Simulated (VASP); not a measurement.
WC: geometry relaxation (part 3 of 3)

WC (P-6m2, 2 atoms in the cell); Kohn-Sham DFT of a periodic cell, PBE, VASP PAW PBE potentials, recommended, no spin polarisation (VASP 6.6.1); cutoff 200 eV, 18×18×14 k-mesh, Gaussian smearing of 0.1 eV. The structure derives from an entry of the Crystallography Open Database.

Geometry of the input (Å; fractional positions):
```
2.9065  0.0000  0.0000
-1.4532  2.5171  0.0000
0.0000  0.0000  2.8366
W  0.0000  0.0000  0.0000
C  0.6667  0.3333  0.5000
```

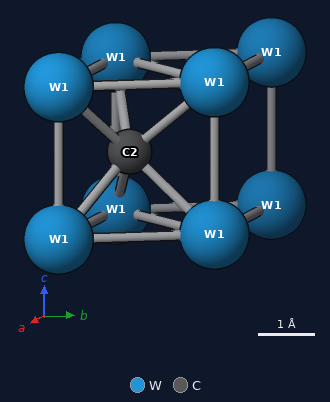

Fig. 1: The geometry at step 5, counting from 0 (ball-and-stick view of the cell of the calculation, seen slightly off an axis; atoms are numbered from 1 in the order of the input).

Trajectory as extended XYZ (Å, eV, eV/Å), 10 frames, from step=0 to step=9
```
2
Lattice="2.9065 0.0000 0.0000 -1.4532 2.5171 0.0000 0.0000 0.0000 2.8366" Properties=species:S:1:pos:R:3:forces:R:3 step=0 energy=-22.57913
W     0.0000    0.0000    0.0000    0.0000   0.0000   0.0000
C     1.4532    0.8390    1.4183    0.0000   0.0000   0.0000
2
Lattice="2.6913 0.0000 0.0000 -1.3457 2.3307 0.0000 -0.0000 0.0000 2.6376" Properties=species:S:1:pos:R:3:forces:R:3 step=1 energy=-21.48083
W     0.0000    0.0000    0.0000    0.0000   0.0000   0.0000
C     1.3457    0.7769    1.3188    0.0000   0.0000   0.0000
2
Lattice="2.8639 0.0000 0.0000 -1.4320 2.4802 0.0000 -0.0000 0.0000 2.7972" Properties=species:S:1:pos:R:3:forces:R:3 step=2 energy=-22.65062
W     0.0000    0.0000    0.0000    0.0000   0.0000   0.0000
C     1.4320    0.8267    1.3986    0.0000   0.0000   0.0000
2
Lattice="2.8610 0.0000 0.0000 -1.4305 2.4777 0.0000 -0.0000 0.0000 2.7945" Properties=species:S:1:pos:R:3:forces:R:3 step=3 energy=-22.65105
W     0.0000    0.0000    0.0000    0.0000   0.0000   0.0000
C     1.4305    0.8259    1.3972    0.0000   0.0000   0.0000
2
Lattice="2.8600 0.0000 0.0000 -1.4300 2.4769 0.0000 -0.0000 0.0000 2.7936" Properties=species:S:1:pos:R:3:forces:R:3 step=4 energy=-22.65105
W     0.0000    0.0000    0.0000    0.0000   0.0000   0.0000
C     1.4300    0.8256    1.3968    0.0000   0.0000   0.0000
2
Lattice="2.8501 -0.0000 0.0000 -1.4250 2.4682 -0.0000 -0.0000 -0.0000 2.8112" Properties=species:S:1:pos:R:3:forces:R:3 step=5 energy=-22.65054
W     0.0000    0.0000    0.0000    0.0000   0.0000   0.0000
C     1.4250    0.8227    1.4056    0.0000   0.0000   0.0000
2
Lattice="2.8558 -0.0000 0.0000 -1.4279 2.4732 -0.0000 -0.0000 -0.0000 2.8011" Properties=species:S:1:pos:R:3:forces:R:3 step=6 energy=-22.65172
W     0.0000    0.0000    0.0000    0.0000   0.0000   0.0000
C     1.4279    0.8244    1.4006    0.0000   0.0000   0.0000
2
Lattice="2.8557 -0.0000 0.0000 -1.4279 2.4731 -0.0000 -0.0000 -0.0000 2.8013" Properties=species:S:1:pos:R:3:forces:R:3 step=7 energy=-22.65172
W     0.0000    0.0000    0.0000    0.0000   0.0000   0.0000
C     1.4279    0.8244    1.4006    0.0000   0.0000   0.0000
2
Lattice="2.8570 -0.0000 0.0000 -1.4285 2.4743 -0.0000 -0.0000 -0.0000 2.8025" Properties=species:S:1:pos:R:3:forces:R:3 step=8 energy=-22.65169
W     0.0000    0.0000    0.0000    0.0000   0.0000   0.0000
C     1.4285    0.8248    1.4013    0.0000   0.0000   0.0000
2
Lattice="2.8561 -0.0000 0.0000 -1.4280 2.4734 -0.0000 -0.0000 -0.0000 2.8016" Properties=species:S:1:pos:R:3:forces:R:3 step=9 energy=-22.65172
W     0.0000    0.0000    0.0000    0.0000   0.0000   0.0000
C     1.4280    0.8245    1.4008    0.0000   0.0000   0.0000
```

Timing: the PBE cell relaxation behind this (2 atoms in its input) needed 1.7 min on one MPI rank of AMD EPYC 7R13 (Zen 3). Launch command: `mpirun -np 1 vasp_std > vasp.out`. The host was shared with other jobs.

Refining the calculation:

There is a fault in the input of the VASP run above. ENCUT = 200 eV lies below the default cutoff (ENMAX) of the C potential. An incomplete basis shows most in the stress, where it acts as a false pressure (Pulay stress), and so also in a relaxed cell. The usual choice for stresses is about 1.3 times the largest ENMAX.

So the calculation was run again with this line in the INCAR, and nothing else changed:

```
ENCUT = 520
```

|  | first run | second run |
| --- | --- | --- |
| relaxed volume per atom (Å³) | 9.90 | 10.55 |
| relaxed length of the first cell vector (Å) | 2.856 | 2.924 |
| relaxed length of the third cell vector (Å) | 2.802 | 2.850 |

With the change the relaxed volume per atom grows by 0.65 Å³ (6.6 %). As far as this setting goes, the second run's values are the better ones. The other settings and the input cell are as before, and weren't tested.

Both runs used VASP 6.6.1, the later one in a build with local bug fixes that don't change this comparison. The second took 224 s on one core of an Intel Xeon Platinum 8375C, on a shared host.
